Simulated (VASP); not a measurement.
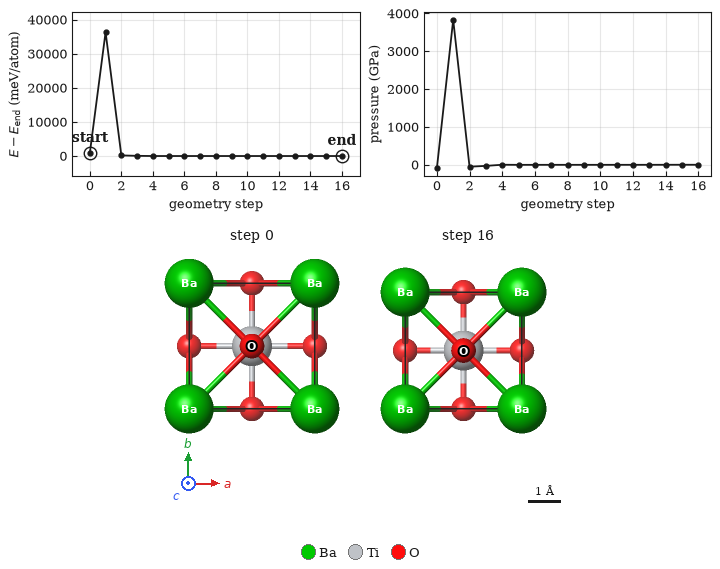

First and last geometry of a relaxation of crystalline BaTiO$_{3}$ (a generated structure, set up in Pm-3m), with the history of the run. A ball-and-stick model of the cell of the calculation, seen along the c axis.

The run lets cell and atoms move.

Computed with Kohn-Sham DFT of a periodic cell, PBE, VASP PAW PBE potentials, recommended (VASP 6.6.1).

Input
```
SYSTEM = BaTiO3
  PREC = Accurate
  ENCUT = 230
  EDIFF = 1E-7
  ISMEAR = 0
  SIGMA = 0.02
  LREAL = .False.
  LASPH = .True.
  NELM = 120
  ALGO = Normal
  ISIF = 3
  LWAVE = .False.
  LCHARG = .False.
  GGA = PE
  IBRION = 2
  NSW = 60
  EDIFFG = -0.005
  KPAR = 2
```

Command:
```bash
cat potpaw_PBE.64/Ba_sv/POTCAR potpaw_PBE.64/Ti_sv/POTCAR potpaw_PBE.64/O/POTCAR > POTCAR
mpirun -np 2 vasp_std > vasp.out
```

Question: What do the curves and the structures tell?

Answer: It converged. Over 16 geometry steps the energy falls by 853 meV per atom. All forces vanish by symmetry, so only the cell relaxes. The pressure goes from −95.94 to 0.00 GPa. The atoms keep their places relative to the cell (all moves are under 0.005 Å). Cell: a = b = c 3.990 → 3.708 Å (−7.1 %). Volume −19.8 %. Some distances before and after: Ba–Ti 3.455 → 3.211 Å, Ba–O 2.821 → 2.622 Å, O–Ti 1.995 → 1.854 Å. The space group stays Pm-3m (No. 221). At step 1 the optimiser overshot: the energy rose above the start, and the next steps came back. The volume changes by over a tenth within one run on a fixed set of plane waves, so the end point should be relaxed again from the new cell. It ran on 2 threads of Intel(R) Xeon(R) 6975P-C (Granite Rapids), on a shared host.

```csv
step,"E − E(0), meV/atom","pressure, GPa","volume, Å³/atom"
0,0.00,-95.94,12.704
1,35496.36,3833.23,3.222
2,-672.34,-50.84,11.269
3,-799.33,-29.35,10.766
4,-853.35,0.75,10.182
5,-853.18,-1.91,10.229
6,-853.21,-1.78,10.226
7,-853.28,-1.36,10.219
8,-853.28,-1.36,10.219
9,-853.28,-1.35,10.219
10,-853.29,-1.32,10.218
11,-853.29,-1.26,10.217
12,-853.31,-1.14,10.215
13,-853.34,-0.90,10.211
14,-853.37,-0.43,10.202
15,-853.37,0.53,10.186
16,-853.38,0.00,10.195
```

The PBE cell relaxation behind this (5 atoms in its input) needed 51 s of wall time on 2 MPI ranks of Intel Xeon 6975P-C (Granite Rapids). The machine was shared with other jobs, which can slow a run.

A closer look at the VASP input:

There is a fault in the input of the VASP run above. ENCUT = 230 eV lies below the default cutoff (ENMAX) of the O potential. An incomplete basis shows most in the stress, where it acts as a false pressure (Pulay stress), and so also in a relaxed cell. The usual choice for stresses is about 1.3 times the largest ENMAX.

The run was repeated with this line in the INCAR, and nothing else changed:

```
ENCUT = 520
```

|  | first run | second run |
| --- | --- | --- |
| relaxed volume per atom (Å³) | 10.19 | 13.12 |
| relaxed length of the first cell vector (Å) | 3.708 | 4.033 |
| gap on the k mesh (eV) | 2.11 | 1.70 |

With the change the relaxed volume per atom grows by 2.93 Å³ (29 %) and the gap falls by 0.41 eV. As far as this setting goes, the second run's values are the better ones. The other settings and the input cell are as before, and weren't tested.

Both runs used VASP 6.6.1, the later one in a build with local bug fixes that don't change this comparison. The second took 152 s on one core of an Intel Xeon Platinum 8375C, on a shared host.
